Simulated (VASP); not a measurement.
**Run report: C, geometry relaxation (part 3 of 3)**

Continued. System: C (4 atoms in the cell). Method: Kohn-Sham DFT of a periodic cell, PBE with D3(BJ), VASP PAW PBE potentials, recommended, no spin polarisation (VASP 6.6.1); cutoff 250 eV, 15×15×6 k-mesh, Gaussian smearing of 0.02 eV. The structure derives from an entry of the Crystallography Open Database.

Geometry of the input (Å; fractional positions):
```
2.4169  -0.0000  -0.0000
-1.2084  2.0931  0.0000
0.0000  0.0000  5.5793
C  0.0000  0.0000  0.7500
C  0.0000  0.0000  0.2500
C  0.3333  0.6667  0.7500
C  0.6667  0.3333  0.2500
```

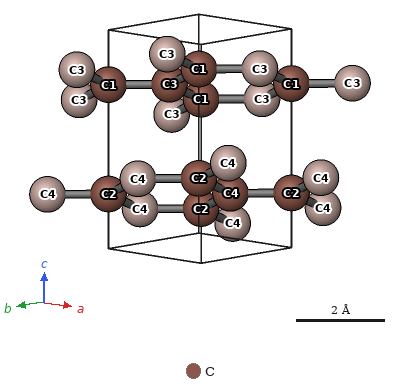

*The geometry at step 7, counting from 0 (ball-and-stick view of the cell of the calculation, seen at an oblique angle; neighbours outside the cell are drawn fainter; atoms are numbered from 1 in the order of the input).*

### Parts of OUTCAR, continued
```
 -----------------------------------------------------------------------------
  energy-cutoff  :      250.00
  volume of cell :       26.02
      direct lattice vectors                 reciprocal lattice vectors
     2.404153833 -0.000000000  0.000000000     0.415946761  0.240146975  0.000000000
    -1.202076916  2.082058292 -0.000000000     0.000000000  0.480293949  0.000000000
     0.000000000 -0.000000000  5.197909999     0.000000000  0.000000000  0.192385016

 POSITION                                       TOTAL-FORCE (eV/Angst)
 -----------------------------------------------------------------------------------
      2.40415     -0.00000      3.89843         0.000000     -0.000000      0.000000
      0.00000     -0.00000      1.29948        -0.000000      0.000000     -0.000000
     -0.00000      1.38804      3.89843        -0.000000     -0.000000      0.000000
      1.20208      0.69402      1.29948         0.000000     -0.000000     -0.000000
 -----------------------------------------------------------------------------------
    total drift:                                0.000000      0.000000     -0.000000

  FREE ENERGIE OF THE ION-ELECTRON SYSTEM (eV)
  ---------------------------------------------------
  free  energy   TOTEN  =       -37.1168621040 eV

  energy  without entropy=      -37.1168281616  energy(sigma->0) =      -37.11684513

--------------------------------------- Ionic step       13  -------------------------------------------

 number of electron      16.0000019 magnetization

------------------------ aborting loop because EDIFF is reached ----------------------------------------

 Edisp (eV)   -0.78356

 E8    (eV) :    -0.2265

  FORCE on cell =-STRESS in cart. coord.  units (eV):
  Direction    XX          YY          ZZ          XY          YZ          ZX
  --------------------------------------------------------------------------------------
  -------------------------------------------------------------------------------------
  Total      -0.00479    -0.00479     0.00991    -0.00000    -0.00000     0.00000
  in kB      -0.29474    -0.29474     0.61003    -0.00000    -0.00000     0.00000
  external pressure =        0.01 kB  Pullay stress =        0.00 kB

 VOLUME and BASIS-vectors are now :
 -----------------------------------------------------------------------------
  energy-cutoff  :      250.00
  volume of cell :       26.02
      direct lattice vectors                 reciprocal lattice vectors
     2.404287271 -0.000000000  0.000000000     0.415923676  0.240133646  0.000000000
    -1.202143635  2.082173853 -0.000000000     0.000000000  0.480267293  0.000000000
     0.000000000 -0.000000000  5.196740216     0.000000000  0.000000000  0.192428322

 POSITION                                       TOTAL-FORCE (eV/Angst)
 -----------------------------------------------------------------------------------
      0.00000     -0.00000      3.89756         0.000000     -0.000000     -0.000000
      0.00000     -0.00000      1.29919        -0.000000      0.000000     -0.000000
     -0.00000      1.38812      3.89756        -0.000000      0.000000      0.000000
      1.20214      0.69406      1.29919         0.000000     -0.000000      0.000000
 -----------------------------------------------------------------------------------
    total drift:                               -0.000000     -0.000000     -0.000000

  FREE ENERGIE OF THE ION-ELECTRON SYSTEM (eV)
  ---------------------------------------------------
  free  energy   TOTEN  =       -37.1168622323 eV

  energy  without entropy=      -37.1168282854  energy(sigma->0) =      -37.11684526

--------------------------------------- Ionic step       14  -------------------------------------------

 number of electron      16.0000019 magnetization

 Free energy of the ion-electron system (eV)
  ---------------------------------------------------
  ext. energy  EPLUGINS =         0.00000000
  ---------------------------------------------------
  free energy    TOTEN  =       -36.33335948 eV

  energy without entropy =      -36.33332553  energy(sigma->0) =      -36.33334251

 E-fermi :   7.7548     XC(G=0): -12.2638

 val. band max:        7.6146288857   @ k =   0.3333   0.3333   0.1667
 cond. band min:       7.7548349062   @ k =   0.3333   0.3333   0.5000
 fundamental gap:      0.1402060205
 Fermi energy:         7.7547713161

 k-point     1 :       0.0000    0.0000    0.0000
  band No.  band energies     occupation
      1     -13.2301      2.00000
      2     -11.6371      2.00000
      3      -2.8217      2.00000
      4       3.2063      2.00000
      5       5.0623      2.00000
      6       5.0624      2.00000
      7       5.1469      2.00000
      8       5.1471      2.00000
      9      15.5827      0.00000
     10      16.8111      0.00000
     11      16.8111      0.00000
     12      17.1345      0.00000

 k-point     2 :       0.0667    0.0000    0.0000
  band No.  band energies     occupation
      1     -13.1160      2.00000
      2     -11.5310      2.00000
      3      -2.6841      2.00000
      4       3.3232      2.00000
      5       4.4873      2.00000
      6       4.8286      2.00000
      7       4.8773      2.00000
      8       4.9614      2.00000
      9      15.6802      0.00000
     10      16.8705      0.00000
     11      17.3223      0.00000
     12      17.3492      0.00000

 k-point     3 :       0.1333    0.0000    0.0000
  band No.  band energies     occupation
      1     -12.7744      2.00000
      2     -11.2134      2.00000
      3      -2.2709      2.00000
      4       3.1767      2.00000
      5       3.6709      2.00000
      6       3.6734      2.00000
      7       4.1107      2.00000
      8       4.3896      2.00000
      9      15.9743      0.00000
     10      16.6858      0.00000
     11      17.5056      0.00000
     12      18.1694      0.00000

 k-point     4 :       0.2000    0.0000    0.0000
  band No.  band energies     occupation
      1     -12.2062      2.00000
      2     -10.6841      2.00000
      3      -1.5834      2.00000
      4       1.4108      2.00000
      5       2.0656      2.00000
      6       3.2915      2.00000
      7       3.6282      2.00000
      8       4.2468      2.00000
      9      16.1621      0.00000
     10      16.2384      0.00000
     11      16.6262      0.00000
     12      17.5776      0.00000

 k-point     5 :       0.2667    0.0000    0.0000
  band No.  band energies     occupation
      1     -11.4181      2.00000
      2      -9.9474      2.00000
      3      -0.5981      2.00000
      4      -0.4911      2.00000
      5       0.1846      2.00000
      6       2.5220      2.00000
      7       2.8303      2.00000
      8       4.9978      2.00000
      9      13.9486      0.00000
     10      15.7830      0.00000
     11      16.5323      0.00000
     12      17.0228      0.00000

 [... the levels of 18 k-points are left out ...]

 k-point    24 :       0.4000    0.2000    0.0000
  band No.  band energies     occupation
      1      -6.6798      2.00000
      2      -6.2105      2.00000
      3      -5.2155      2.00000
      4      -4.9793      2.00000
      5      -1.6554      2.00000
      6      -0.9683      2.00000
      7       4.5692      2.00000
      8       6.3322      2.00000
      9       9.7551      0.00000
     10      10.5705      0.00000
     11      18.6602      0.00000
     12      20.8169      0.00000

 [... further k-points ...]

------------------------ aborting loop because EDIFF is reached ----------------------------------------

 Edisp (eV)   -0.78350

 E8    (eV) :    -0.2265

  FORCE on cell =-STRESS in cart. coord.  units (eV):
  Direction    XX          YY          ZZ          XY          YZ          ZX
  --------------------------------------------------------------------------------------
  -------------------------------------------------------------------------------------
  Total       0.00101     0.00101     0.00049     0.00000     0.00000     0.00000
  in kB       0.06249     0.06249     0.03002     0.00000     0.00000     0.00000
  external pressure =        0.05 kB  Pullay stress =        0.00 kB

 VOLUME and BASIS-vectors are now :
 -----------------------------------------------------------------------------
  energy-cutoff  :      250.00
  volume of cell :       26.02
      direct lattice vectors                 reciprocal lattice vectors
     2.404237841 -0.000000000  0.000000000     0.415932227  0.240138583  0.000000000
    -1.202118921  2.082131046 -0.000000000     0.000000000  0.480277167  0.000000000
     0.000000000 -0.000000000  5.197173538     0.000000000  0.000000000  0.192412278

 POSITION                                       TOTAL-FORCE (eV/Angst)
 -----------------------------------------------------------------------------------
      2.40424     -0.00000      3.89788         0.000000     -0.000000      0.000000
      0.00000     -0.00000      1.29929        -0.000000      0.000000     -0.000000
     -0.00000      1.38809      3.89788        -0.000000      0.000000      0.000000
      1.20212      0.69404      1.29929         0.000000     -0.000000      0.000000
 -----------------------------------------------------------------------------------
    total drift:                                0.000000     -0.000000     -0.000000

  FREE ENERGIE OF THE ION-ELECTRON SYSTEM (eV)
  ---------------------------------------------------
  free  energy   TOTEN  =       -37.1168628057 eV

  energy  without entropy=      -37.1168288619  energy(sigma->0) =      -37.11684583

 reached required accuracy - stopping structural energy minimisation
```

### CONTCAR
```
C
   1.00000000000000
     2.4042378414392114   -0.0000000000003412    0.0000000000000000
    -1.2021189206701632    2.0821310458925590   -0.0000000000000000
     0.0000000000000000   -0.0000000000000000    5.1971735378085357
  C
     4
Direct
     1.0000000000000000    0.0000000000000000    0.7500000000000000
     0.0000000000000000    0.0000000000000000    0.2500000000000000
     0.3333333300000021    0.6666666699999979    0.7500000000000000
     0.6666666699999979    0.3333333300000021    0.2500000000000000

  0.00000000E+00  0.00000000E+00  0.00000000E+00
  0.00000000E+00  0.00000000E+00  0.00000000E+00
  0.00000000E+00  0.00000000E+00  0.00000000E+00
  0.00000000E+00  0.00000000E+00  0.00000000E+00
```

### Trajectory as extended XYZ (Å, eV, eV/Å), 14 frames, from step=0 to step=13
```
4
Lattice="2.4169 0.0000 0.0000 -1.2084 2.0931 0.0000 0.0000 0.0000 5.5793" Properties=species:S:1:pos:R:3:forces:R:3 step=0 energy=-36.90614
C     0.0000    0.0000    4.1845    0.0000   0.0000   0.0000
C     0.0000    0.0000    1.3948    0.0000   0.0000   0.0000
C     0.0000    1.3954    4.1845    0.0000   0.0000   0.0000
C     1.2084    0.6977    1.3948    0.0000   0.0000   0.0000
4
Lattice="2.3493 -0.0000 0.0000 -1.1746 2.0345 -0.0000 0.0000 -0.0000 5.2086" Properties=species:S:1:pos:R:3:forces:R:3 step=1 energy=-36.93167
C     1.1746    2.0345    3.9064    0.0000   0.0000   0.0000
C     2.3493    0.0000    1.3021    0.0000   0.0000   0.0000
C     0.0000    1.3563    3.9064    0.0000   0.0000   0.0000
C     1.1746    0.6782    1.3021    0.0000   0.0000   0.0000
4
Lattice="2.3813 -0.0000 0.0000 -1.1906 2.0622 -0.0000 0.0000 -0.0000 5.3840" Properties=species:S:1:pos:R:3:forces:R:3 step=2 energy=-37.03889
C     0.0000    0.0000    4.0380    0.0000   0.0000   0.0000
C     0.0000    0.0000    1.3460    0.0000   0.0000   0.0000
C     0.0000    1.3748    4.0380    0.0000   0.0000   0.0000
C     1.1906    0.6874    1.3460    0.0000   0.0000   0.0000
4
Lattice="2.4195 -0.0000 0.0000 -1.2097 2.0953 -0.0000 0.0000 -0.0000 5.0479" Properties=species:S:1:pos:R:3:forces:R:3 step=3 energy=-37.07011
C     1.2097    2.0953    3.7860    0.0000   0.0000   0.0000
C     2.4195    0.0000    1.2620    0.0000   0.0000   0.0000
C     0.0000    1.3969    3.7860    0.0000   0.0000   0.0000
C     1.2097    0.6984    1.2620    0.0000   0.0000   0.0000
4
Lattice="2.4029 -0.0000 0.0000 -1.2015 2.0810 -0.0000 0.0000 -0.0000 5.1935" Properties=species:S:1:pos:R:3:forces:R:3 step=4 energy=-37.11673
C     0.0000    0.0000    3.8951    0.0000   0.0000   0.0000
C     0.0000    0.0000    1.2984    0.0000   0.0000   0.0000
C     0.0000    1.3873    3.8951    0.0000   0.0000   0.0000
C     1.2015    0.6937    1.2984    0.0000   0.0000   0.0000
4
Lattice="2.4034 -0.0000 0.0000 -1.2017 2.0814 -0.0000 0.0000 -0.0000 5.1897" Properties=species:S:1:pos:R:3:forces:R:3 step=5 energy=-37.11672
C     1.2017    2.0814    3.8922    0.0000   0.0000   0.0000
C     2.4034    0.0000    1.2974    0.0000   0.0000   0.0000
C     0.0000    1.3876    3.8922    0.0000   0.0000   0.0000
C     1.2017    0.6938    1.2974    0.0000   0.0000   0.0000
4
Lattice="2.4057 -0.0000 0.0000 -1.2029 2.0834 -0.0000 0.0000 -0.0000 5.2009" Properties=species:S:1:pos:R:3:forces:R:3 step=6 energy=-37.11671
C     0.0000    0.0000    3.9007    0.0000   0.0000   0.0000
C     0.0000    0.0000    1.3002    0.0000   0.0000   0.0000
C     0.0000    1.3890    3.9007    0.0000   0.0000   0.0000
C     1.2029    0.6945    1.3002    0.0000   0.0000   0.0000
4
Lattice="2.4045 -0.0000 0.0000 -1.2023 2.0824 -0.0000 0.0000 -0.0000 5.1952" Properties=species:S:1:pos:R:3:forces:R:3 step=7 energy=-37.11686
C     1.2023    2.0824    3.8964    0.0000   0.0000   0.0000
C     0.0000    0.0000    1.2988    0.0000   0.0000   0.0000
C     0.0000    1.3883    3.8964    0.0000   0.0000   0.0000
C     1.2023    0.6941    1.2988    0.0000   0.0000   0.0000
4
Lattice="2.4045 -0.0000 0.0000 -1.2023 2.0824 -0.0000 0.0000 -0.0000 5.1951" Properties=species:S:1:pos:R:3:forces:R:3 step=8 energy=-37.11686
C     0.0000    0.0000    3.8963    0.0000   0.0000   0.0000
C     0.0000    0.0000    1.2988    0.0000   0.0000   0.0000
C     0.0000    1.3882    3.8963    0.0000   0.0000   0.0000
C     1.2023    0.6941    1.2988    0.0000   0.0000   0.0000
4
Lattice="2.4045 -0.0000 0.0000 -1.2022 2.0823 -0.0000 0.0000 -0.0000 5.1949" Properties=species:S:1:pos:R:3:forces:R:3 step=9 energy=-37.11686
C     1.2022    2.0823    3.8962    0.0000   0.0000   0.0000
C     0.0000    0.0000    1.2987    0.0000   0.0000   0.0000
C     0.0000    1.3882    3.8962    0.0000   0.0000   0.0000
C     1.2022    0.6941    1.2987    0.0000   0.0000   0.0000
4
Lattice="2.4045 -0.0000 0.0000 -1.2022 2.0823 -0.0000 0.0000 -0.0000 5.1950" Properties=species:S:1:pos:R:3:forces:R:3 step=10 energy=-37.11686
C     0.0000    0.0000    3.8962    0.0000   0.0000   0.0000
C     0.0000    0.0000    1.2987    0.0000   0.0000   0.0000
C     0.0000    1.3882    3.8962    0.0000   0.0000   0.0000
C     1.2022    0.6941    1.2987    0.0000   0.0000   0.0000
4
Lattice="2.4042 -0.0000 0.0000 -1.2021 2.0821 -0.0000 0.0000 -0.0000 5.1979" Properties=species:S:1:pos:R:3:forces:R:3 step=11 energy=-37.11686
C     2.4042    0.0000    3.8984    0.0000   0.0000   0.0000
C     0.0000    0.0000    1.2995    0.0000   0.0000   0.0000
C     0.0000    1.3880    3.8984    0.0000   0.0000   0.0000
C     1.2021    0.6940    1.2995    0.0000   0.0000   0.0000
4
Lattice="2.4043 -0.0000 0.0000 -1.2021 2.0822 -0.0000 0.0000 -0.0000 5.1967" Properties=species:S:1:pos:R:3:forces:R:3 step=12 energy=-37.11686
C     0.0000    0.0000    3.8976    0.0000   0.0000   0.0000
C     0.0000    0.0000    1.2992    0.0000   0.0000   0.0000
C     0.0000    1.3881    3.8976    0.0000   0.0000   0.0000
C     1.2021    0.6941    1.2992    0.0000   0.0000   0.0000
4
Lattice="2.4042 -0.0000 0.0000 -1.2021 2.0821 -0.0000 0.0000 -0.0000 5.1972" Properties=species:S:1:pos:R:3:forces:R:3 step=13 energy=-37.11686
C     2.4042    0.0000    3.8979    0.0000   0.0000   0.0000
C     0.0000    0.0000    1.2993    0.0000   0.0000   0.0000
C     0.0000    1.3881    3.8979    0.0000   0.0000   0.0000
C     1.2021    0.6940    1.2993    0.0000   0.0000   0.0000
```

### Key numbers

| quantity | value |
| --- | --- |
| outcome | converged |
| space group (tolerance 0.01 Å) | P6₃/mmc (194) |
| electrons treated | 16 |
| free energy | −37.1169 eV |
| dispersion energy | −0.7835 eV |
| gap on the k-point mesh | none (metallic) |
| pressure | 0.01 GPa |
| final volume | 26.02 Å³ |
| largest force (length of the vector) at the end | under 0.001 eV/Å |
| final cell | a = 2.404 Å, b = 2.404 Å, c = 5.197 Å, α = 90.00°, β = 90.00°, γ = 120.00° |
| hardware | 4 threads of Intel Xeon (Sapphire Rapids), 256 GiB of memory available, shared host |
| wall time | 14 s (CPU time 56 s) |
| peak memory | 0.13 GiB |

### Remarks

The volume changed by more than 5 % on the plane waves of the start, so the result carries a basis error; a second relaxation from the end is advised.

A closer look at the VASP input:

There is a fault in the input of the VASP run above. ENCUT = 250 eV lies below the default cutoff (ENMAX) of the C potential. An incomplete basis shows most in the stress, where it acts as a false pressure (Pulay stress), and so also in a relaxed cell. The usual choice for stresses is about 1.3 times the largest ENMAX.

So the calculation was run again with this line in the INCAR, all else as before:

```
ENCUT = 520
```

|  | first run | second run |
| --- | --- | --- |
| relaxed volume per atom (Å³) | 6.50 | 8.51 |
| relaxed length of the first cell vector (Å) | 2.404 | 2.466 |
| relaxed length of the third cell vector (Å) | 5.197 | 6.467 |

With the change the relaxed volume per atom grows by 2.01 Å³ (31 %). As far as this setting goes, the second run's values are the better ones. But the second run ends far from its input cell, whose plane waves it kept, so it should be relaxed again from there. The other settings and the input cell are as before, and weren't tested.

Both runs used VASP 6.6.1, the later one in a build with local bug fixes that don't change this comparison. The second took 76 s on one core of an Intel Xeon 6975P-C, on a shared host.

Command line:

```sh
cat potpaw_PBE.64/C/POTCAR > POTCAR
mpirun -np 4 vasp_std > vasp.out
```
